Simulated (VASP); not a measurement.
## Electronic-structure run, with input and output: MgS

MgS (Imm2, 4 atoms in the cell), computed with Kohn-Sham DFT of a periodic cell, LDA, VASP PAW LDA potentials, recommended, no spin polarisation (VASP 6.6.1).

The structure was built on a prototype by a generator; it need not be a known phase.

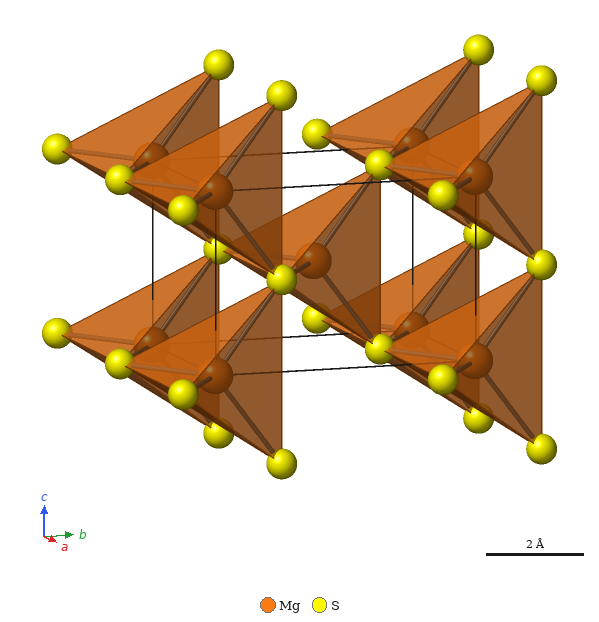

**Figure 1.** The structure as given in the input (polyhedral view of the cell of the calculation, seen slightly off an axis; polyhedra are completed across the faces of the cell).

### INCAR
```
SYSTEM = MgS
PREC = Accurate
ENCUT = 220
EDIFF = 1E-6
ISMEAR = 0
SIGMA = 0.02
LREAL = .FALSE.
LASPH = .TRUE.
NELM = 80
ALGO = Normal
ISIF = 2
LWAVE = .FALSE.
LCHARG = .FALSE.
```

### KPOINTS
```
regular mesh
0
G
  3 3 3
  0 0 0
```

### KPOINTS_OPT
```
path GXSYGZURTZ,YT,UX,SR
15
line-mode
reciprocal
 0.0000000000  0.0000000000  0.0000000000  G
 0.0000000000  0.0000000000  0.5000000000  X

 0.0000000000  0.0000000000  0.5000000000  X
 0.5000000000  0.0000000000  0.5000000000  S

 0.5000000000  0.0000000000  0.5000000000  S
 0.5000000000  0.0000000000  0.0000000000  Y

 0.5000000000  0.0000000000  0.0000000000  Y
 0.0000000000  0.0000000000  0.0000000000  G

 0.0000000000  0.0000000000  0.0000000000  G
 0.0000000000  0.5000000000  0.0000000000  Z

 0.0000000000  0.5000000000  0.0000000000  Z
 0.0000000000  0.5000000000  0.5000000000  U

 0.0000000000  0.5000000000  0.5000000000  U
 0.5000000000  0.5000000000  0.5000000000  R

 0.5000000000  0.5000000000  0.5000000000  R
 0.5000000000  0.5000000000  0.0000000000  T

 0.5000000000  0.5000000000  0.0000000000  T
 0.0000000000  0.5000000000  0.0000000000  Z

 0.5000000000  0.0000000000  0.0000000000  Y
 0.5000000000  0.5000000000  0.0000000000  T

 0.0000000000  0.5000000000  0.5000000000  U
 0.0000000000  0.0000000000  0.5000000000  X

 0.5000000000  0.0000000000  0.5000000000  S
 0.5000000000  0.5000000000  0.5000000000  R
```

### POSCAR
```
MgS                                     
1.0
    4.0096823499      0.0000000000      0.0000000000
    0.0000000000      5.6705471600      0.0000000000
    0.0000000000      0.0000000000      3.8558804163
  Mg              S             
     2     2
Direct
     0.0000000000000000    0.9963467329442478    1.0000000000000000
     0.5000000000000000    0.4963467329442477    0.5000000000000000
     0.0000000000000000    0.2536532670557523    0.5000000000000000
     0.5000000000000000    0.7536532670557522    0.0000000000000000
```

Machine: 1 thread of Intel Xeon (Granite Rapids), 64 GiB of memory available, shared host.

Launch command:
```bash
mpirun -np 1 vasp_std > vasp.out
```

### OSZICAR
```
N       E                     dE             d eps       ncg     rms          rms(c)
DAV:   1     0.400966203175E+02    0.40097E+02   -0.38877E+03   192   0.524E+02
DAV:   2    -0.165087872324E+02   -0.56605E+02   -0.53049E+02   284   0.133E+02
DAV:   3    -0.197438249153E+02   -0.32350E+01   -0.32275E+01   240   0.351E+01
DAV:   4    -0.197762177069E+02   -0.32393E-01   -0.32385E-01   236   0.444E+00
DAV:   5    -0.197767417189E+02   -0.52401E-03   -0.52392E-03   244   0.521E-01    0.782E+00
DAV:   6    -0.187719979465E+02    0.10047E+01   -0.20999E+00   204   0.736E+00    0.612E+00
DAV:   7    -0.186561240545E+02    0.11587E+00   -0.42613E-01   244   0.334E+00    0.341E+00
DAV:   8    -0.186475687484E+02    0.85553E-02   -0.22918E-02   216   0.103E+00    0.621E-01
DAV:   9    -0.186472486335E+02    0.32011E-03   -0.13137E-03   252   0.218E-01    0.177E-01
DAV:  10    -0.186473385569E+02   -0.89923E-04   -0.12954E-04   216   0.780E-02    0.256E-02
[... 175 further cycles ...]
DAV:   6    -0.360633298376E+03   -0.61800E-04      208
DAV:   7    -0.360633299510E+03   -0.11338E-05      160
DAV:   8    -0.360633299619E+03   -0.10899E-06      128
       N       E                     dE             ncg
DAV:   1     0.147996900764E+04   -0.16091E+04       96
DAV:   2     0.129751741887E+04   -0.18245E+03      112
DAV:   3     0.128499837454E+04   -0.12519E+02      120
DAV:   4     0.128485298708E+04   -0.14539E+00      120
DAV:   5     0.128485102795E+04   -0.19591E-02      120
DAV:   6     0.128485099264E+04   -0.35312E-04      112
DAV:   7     0.128485099193E+04   -0.70964E-06       96
```

### Parts of OUTCAR
```
SYSTEM = MgS
   PREC = Accurate
   ENCUT = 220
   EDIFF = 1E-6
   ISMEAR = 0
   LREAL = .FALSE.
   LASPH = .TRUE.
   NELM = 80
   ISIF = 2

 ion  position               nearest neighbor table
   1  0.000  0.996  0.000-   3 2.42   3 2.42   4 2.43   4 2.43
   2  0.500  0.496  0.500-   4 2.42   4 2.42   3 2.43   3 2.43
   3  0.000  0.254  0.500-   1 2.42   1 2.42   2 2.43   2 2.43
   4  0.500  0.754  0.000-   2 2.42   2 2.42   1 2.43   1 2.43

  LATTYP: Found a simple orthorhombic cell.
 ALAT       =     3.8558804163
 B/A-ratio  =     1.0398876306
 C/A-ratio  =     1.4706231905

  Lattice vectors:

 A1 = (   0.0000000000,   0.0000000000,   3.8558804163)
 A2 = (   4.0096823499,   0.0000000000,   0.0000000000)
 A3 = (   0.0000000000,   5.6705471600,   0.0000000000)

Analysis of symmetry for initial positions (statically):
=====================================================================
 Subroutine PRICEL returns following result:

  LATTYP: Found a body centered orthorhombic cell.
 ALAT       =     3.8558804163
 B/A-ratio  =     1.0398876306
 C/A-ratio  =     1.4706231905

  Lattice vectors:

 A1 = (  -2.0048411750,  -2.8352735800,  -1.9279402082)
 A2 = (   2.0048411750,  -2.8352735800,   1.9279402082)
 A3 = (  -2.0048411750,   2.8352735800,   1.9279402081)

   2 primitive cells build up your supercell.

 Routine SETGRP: Setting up the symmetry group for a
 simple orthorhombic supercell.

 Subroutine GETGRP returns: Found  4 space group operations
 (whereof  4 operations were pure point group operations)
 out of a pool of  8 trial point group operations.

The static configuration has the point symmetry C_2v.

Analysis of symmetry for dynamics (positions and initial velocities):
=====================================================================
 Subroutine PRICEL returns following result:

  LATTYP: Found a body centered orthorhombic cell.
 ALAT       =     3.8558804163
 B/A-ratio  =     1.0398876306
 C/A-ratio  =     1.4706231905

  Lattice vectors:

 A1 = (  -2.0048411750,  -2.8352735800,  -1.9279402082)
 A2 = (   2.0048411750,  -2.8352735800,   1.9279402082)
 A3 = (  -2.0048411750,   2.8352735800,   1.9279402081)

   2 primitive cells build up your supercell.

 Routine SETGRP: Setting up the symmetry group for a
 simple orthorhombic supercell.

 Subroutine GETGRP returns: Found  4 space group operations
 (whereof  4 operations were pure point group operations)
 out of a pool of  8 trial point group operations.

The dynamic configuration has the point symmetry C_2v.

 Subroutine INISYM returns: Found  4 space group operations
 (whereof  4 operations are pure point group operations),
 and found     2 'primitive' translations

----------------------------------------------------------------------------------------

                                     Primitive cell

  volume of cell :      43.8358

  direct lattice vectors                    reciprocal lattice vectors
    -2.004841175 -2.835273580 -1.927940208    -0.249396314 -0.176349825  0.000000000
     2.004841175 -2.835273580  1.927940208    -0.000000000 -0.176349825  0.259344142
    -2.004841175  2.835273580  1.927940208    -0.249396314  0.000000000  0.259344142

  length of vectors
     3.971790258  3.971790258  3.971790258     0.305446857  0.313621819  0.359802593

  position of ions in fractional coordinates (direct lattice)
     0.003653267  0.003653267  0.000000000
     0.746346733  0.246346733  0.500000000

  ion indices of the primitive-cell ions
   primitive index   ion index
                 1           1
                 2           4

----------------------------------------------------------------------------------------

 KPOINTS: regular mesh

Automatic generation of k-mesh.
 Grid dimensions read from file:
 generate k-points for:    3    3    3

 Generating k-lattice:

  Cartesian coordinates                     Fractional coordinates (reciprocal lattice)
     0.083132105  0.000000000  0.000000000     0.333333333  0.000000000  0.000000000
     0.000000000  0.058783275  0.000000000     0.000000000  0.333333333  0.000000000
     0.000000000  0.000000000  0.086448047     0.000000000  0.000000000  0.333333333

  Length of vectors
     0.083132105  0.058783275  0.086448047

  Shift w.r.t. Gamma in fractional coordinates (k-lattice)
     0.000000000  0.000000000  0.000000000

 Subroutine IBZKPT returns following result:
 ===========================================

 Found      8 irreducible k-points:

 Following reciprocal coordinates:
            Coordinates               Weight
  0.000000  0.000000  0.000000      1.000000
  0.333333  0.000000  0.000000      2.000000
  0.000000  0.333333  0.000000      2.000000
  0.333333  0.333333  0.000000      4.000000
  0.000000  0.000000  0.333333      2.000000
  0.333333  0.000000  0.333333      4.000000
  0.000000  0.333333  0.333333      4.000000
  0.333333  0.333333  0.333333      8.000000
   k-points           NKPTS =      8   k-points in BZ     NKDIM =      8   number of bands    NBANDS=     12
   number of dos      NEDOS =    301   number of ions     NIONS =      4
   total plane-waves  NPLWV =  11200
   dimension x,y,z NGX =    20 NGY =   28 NGZ =   20
   dimension x,y,z NGXF=    40 NGYF=   56 NGZF=   40
   ions per type =               2   2
   NGX,Y,Z   is equivalent  to a cutoff of   8.29,  8.21,  8.62 a.u.
   NGXF,Y,Z  is equivalent  to a cutoff of  16.58, 16.42, 17.25 a.u.
 SYSTEM =  MgS
   PREC   = accura    normal or accurate (medium, high low for compatibility)
   ISTART =      0    job   : 0-new  1-cont  2-samecut
   ICHARG =      2    charge: 1-file 2-atom 10-const
   ISPIN  =      1    spin polarized calculation?
   LNONCOLLINEAR =      F non collinear calculations
   LSORBIT =      F    spin-orbit coupling
   LASPH  =      T    aspherical Exc in radial PAW
   ENCUT  =  220.0 eV  16.17 Ry    4.02 a.u.   4.85  6.86  4.66*2*pi/ulx,y,z
   NELM   =     80;   NELMIN=  2; NELMDL= -5     # of ELM steps
   EDIFF  = 0.1E-05   stopping-criterion for ELM
   LREAL  =      F    real-space projection
   EDIFFG = 0.1E-04   stopping-criterion for IOM
   NSW    =      0    number of steps for IOM
   IBRION =     -1    ionic relax: 0-MD 1-quasi-New 2-CG
   NFREE  =      0    steps in history (QN), initial steepest desc. (CG)
   ISIF   =      2    stress and relaxation
   ISYM   =      2    0-nonsym 1-usesym 2-fastsym
   POTIM  = 0.5000    time-step for ionic-motion
   TEBEG  =    0.0;   TEEND  =   0.0 temperature during run
   PSTRESS=    0.0 pullay stress
   NELECT =      16.0000    total number of electrons
   NUPDOWN=      -1.0000    fix difference up-down
   EMIN   =  10.00;   EMAX   =-10.00  energy-range for DOS
   EFERMI =   0.00;   METHOD = LEGACY
   ISMEAR =     0;   SIGMA  =   0.02  broadening in eV -4-tet -1-fermi 0-gaus
   EFERMI_NEDOS =   21; number of points for ismear=-14 and -15
   IALGO  =     38    algorithm
   IMIX   =      4    mixing-type and parameters
     AMIX     =   0.40;   BMIX     =  1.00
     AMIX_MAG =   1.60;   BMIX_MAG =  1.00
  volume/ion in A,a.u.               =      21.92       147.91
  Fermi-wavevector in a.u.,A,eV,Ry     =   0.928600  1.754799 11.732275  0.862298
  Thomas-Fermi vector in A             =   2.054794
   LORBIT       =      0    0 simple, 1 ext, 2 COOP (PROOUT), +10 PAW based schemes
   GGA     = CA    functional components
   LHFCALC =     F    Hartree Fock is set to
   AEXX    =    0.0000 exact exchange contribution
   IVDW    =     0    specifies the selected vdW correction
   LEPSILON=     F    determine dielectric tensor
   LRPA    =     F    only Hartree local field effects (RPA)
 non-spin polarized calculation
 Gauss-broadening in eV      SIGMA  =   0.02
  energy-cutoff  :      220.00
  volume of cell :       87.67
 maximum number of plane-waves:       673
 NGX is ok and might be reduce to    20
   NGX =  9   NGY = 13   NGZ =  9

 number of electron      16.0000013 magnetization

 Free energy of the ion-electron system (eV)
  ---------------------------------------------------
  ext. energy  EPLUGINS =         0.00000000
  ---------------------------------------------------
  free energy    TOTEN  =       -18.64734213 eV

  energy without entropy =      -18.64734213  energy(sigma->0) =      -18.64734213

 E-fermi :   1.4339     XC(G=0):  -8.8896

 val. band max:        1.2964344357   @ k =   0.0000   0.0000   0.0000
 cond. band min:       4.4685485339   @ k =   0.0000   0.0000   0.0000
 fundamental gap:      3.1721140982
 Fermi energy:         1.4339409678

 k-point     1 :       0.0000    0.0000    0.0000
  band No.  band energies     occupation
      1     -10.2276      2.00000
      2      -9.2509      2.00000
      3      -1.9135      2.00000
      4      -0.0625      2.00000
      5       0.2937      2.00000
      6       1.0502      2.00000
      7       1.1086      2.00000
      8       1.2964      2.00000
      9       4.4685      0.00000
     10       4.7674      0.00000
     11       6.7648      0.00000
     12       8.7677      0.00000

 k-point     2 :       0.3333    0.0000    0.0000
  band No.  band energies     occupation
      1      -9.8415      2.00000
      2      -9.3171      2.00000
      3      -1.4693      2.00000
      4      -1.0502      2.00000
      5      -0.8265      2.00000
      6       0.3382      2.00000
      7       0.6557      2.00000
      8       1.1945      2.00000
      9       6.4495      0.00000
     10       6.6925      0.00000
     11       8.4072      0.00000
     12       8.4608      0.00000

 k-point     3 :       0.0000    0.3333    0.0000
  band No.  band energies     occupation
      1     -10.0123      2.00000
      2      -9.5283      2.00000
      3      -1.3588      2.00000
      4      -0.0003      2.00000
      5       0.1771      2.00000
      6       0.5140      2.00000
      7       0.7212      2.00000
      8       1.0146      2.00000
      9       5.5391      0.00000
     10       5.8219      0.00000
     11       7.1958      0.00000
     12       8.1910      0.00000

 k-point     4 :       0.3333    0.3333    0.0000
  band No.  band energies     occupation
      1      -9.7095      2.00000
      2      -9.4459      2.00000
      3      -1.9636      2.00000
      4      -1.5930      2.00000
      5       0.1011      2.00000
      6       0.7906      2.00000
      7       0.8376      2.00000
      8       1.0580      2.00000
      9       6.2326      0.00000
     10       6.8995      0.00000
     11       7.7181      0.00000
     12       8.8753      0.00000

 k-point     5 :       0.0000    0.0000    0.3333
  band No.  band energies     occupation
      1      -9.7949      2.00000
      2      -9.2618      2.00000
      3      -1.3822      2.00000
      4      -1.0026      2.00000
      5      -0.7699      2.00000
      6       0.3646      2.00000
      7       0.4139      2.00000
      8       0.9726      2.00000
      9       6.1811      0.00000
     10       6.5207      0.00000
     11       8.4179      0.00000
     12       8.6997      0.00000

 k-point     6 :       0.3333    0.0000    0.3333
  band No.  band energies     occupation
      1      -9.4990      2.00000
      2      -9.2124      2.00000
      3      -1.4787      2.00000
      4      -1.2838      2.00000
      5      -0.5584      2.00000
      6      -0.2288      2.00000
      7       0.2553      2.00000
      8       0.2621      2.00000
      9       5.5792      0.00000
     10       5.9305      0.00000
     11       7.0425      0.00000
     12       7.8587      0.00000

 k-point     7 :       0.0000    0.3333    0.3333
  band No.  band energies     occupation
      1      -9.6619      2.00000
      2      -9.3941      2.00000
      3      -1.8544      2.00000
      4      -1.4918      2.00000
      5       0.1038      2.00000
      6       0.5150      2.00000
      7       0.8150      2.00000
      8       0.8353      2.00000
      9       6.1005      0.00000
     10       6.5916      0.00000
     11       7.7979      0.00000
     12       8.8735      0.00000

 k-point     8 :       0.3333    0.3333    0.3333
  band No.  band energies     occupation
      1      -9.4211      2.00000
      2      -9.2772      2.00000
      3      -1.4351      2.00000
      4      -1.3994      2.00000
      5      -0.9734      2.00000
      6      -0.2619      2.00000
      7       0.3927      2.00000
      8       0.4098      2.00000
      9       6.2238      0.00000
     10       6.6303      0.00000
     11       8.1300      0.00000
     12       8.4499      0.00000

------------------------ aborting loop because EDIFF is reached ----------------------------------------

  FORCE on cell =-STRESS in cart. coord.  units (eV):
  Direction    XX          YY          ZZ          XY          YZ          ZX
  --------------------------------------------------------------------------------------
  -------------------------------------------------------------------------------------
  Total       -1.6691451     -1.6694465     -0.3100338      0.0000000      0.0000000      0.0000000
  in kB      -30.5032539    -30.5087634     -5.6657994      0.0000000      0.0000000      0.0000000
  external PRESSURE =     -22.2259389 kB  Pullay stress =       0.0000000 kB

 VOLUME and BASIS-vectors are now :
 -----------------------------------------------------------------------------
  energy-cutoff  :      220.00
  volume of cell :       87.67
      direct lattice vectors                 reciprocal lattice vectors
     4.009682350  0.000000000  0.000000000     0.249396314  0.000000000  0.000000000
     0.000000000  5.670547160  0.000000000     0.000000000  0.176349825  0.000000000
     0.000000000  0.000000000  3.855880416     0.000000000  0.000000000  0.259344142

 POSITION                                       TOTAL-FORCE (eV/Angst)
 -----------------------------------------------------------------------------------
      0.00000      5.64983      0.00000         0.000000     -0.004661      0.000000
      2.00484      2.81456      1.92794         0.000000     -0.004661      0.000000
      0.00000      1.43835      1.92794         0.000000      0.004661     -0.000000
      2.00484      4.27363      0.00000        -0.000000      0.004661     -0.000000
 -----------------------------------------------------------------------------------
    total drift:                                0.000000     -0.002419     -0.000003

  FREE ENERGIE OF THE ION-ELECTRON SYSTEM (eV)
  ---------------------------------------------------
  free  energy   TOTEN  =       -18.6473421332 eV

  energy  without entropy=      -18.6473421332  energy(sigma->0) =      -18.64734213
```

### CONTCAR
```
MgS
   1.00000000000000
     4.0096823499000003    0.0000000000000000    0.0000000000000000
     0.0000000000000000    5.6705471599999999    0.0000000000000000
     0.0000000000000000    0.0000000000000000    3.8558804162999998
  Mg              S
     2     2
Direct
     0.0000000000000000    0.9963467329442466    0.0000000000000000
     0.5000000000000000    0.4963467329442466    0.5000000000000000
     0.0000000000000000    0.2536532670557534    0.5000000000000000
     0.5000000000000000    0.7536532670557534    0.0000000000000000

  0.00000000E+00  0.00000000E+00  0.00000000E+00
  0.00000000E+00  0.00000000E+00  0.00000000E+00
  0.00000000E+00  0.00000000E+00  0.00000000E+00
  0.00000000E+00  0.00000000E+00  0.00000000E+00
```

### Results in brief

```tsv
quantity	value
outcome	converged
space group (tolerance 0.01 Å)	Imm2 (44)
electrons treated	16
free energy	−18.6473 eV
Fermi energy	1.434 eV
gap on the k-point mesh	3.17 eV
gap on the band path	3.17 eV
pressure	−2.22 GPa
largest force (length of the vector)	0.005 eV/Å
wall time	10 s
peak memory	0.12 GiB
```

A closer look at the VASP input:

A setting needs another look in the VASP run above. ENCUT = 220 eV lies below the default cutoff (ENMAX) of the S potential. An incomplete basis shows most in the stress, where it acts as a false pressure (Pulay stress), and so also in a relaxed cell. The usual choice for stresses is about 1.3 times the largest ENMAX.

So the calculation was run again with this line in the INCAR, and nothing else changed:

```
ENCUT = 340
```

|  | first run | second run |
| --- | --- | --- |
| pressure (GPa) | -2.22 | -0.28 |
| gap on the k mesh (eV) | 3.17 | 3.18 |
| largest force on an atom (eV/Å) | 0.005 | 0.003 |

With the change the pressure rises by 1.94 GPa. As far as this setting goes, the second run's values are the better ones. The other settings and the input cell are as before, and weren't tested.

Both runs used VASP 6.6.1, the later one in a build with local bug fixes that don't change this comparison. The second took 20 s on one core of an Intel Xeon 6975P-C, on a shared host.
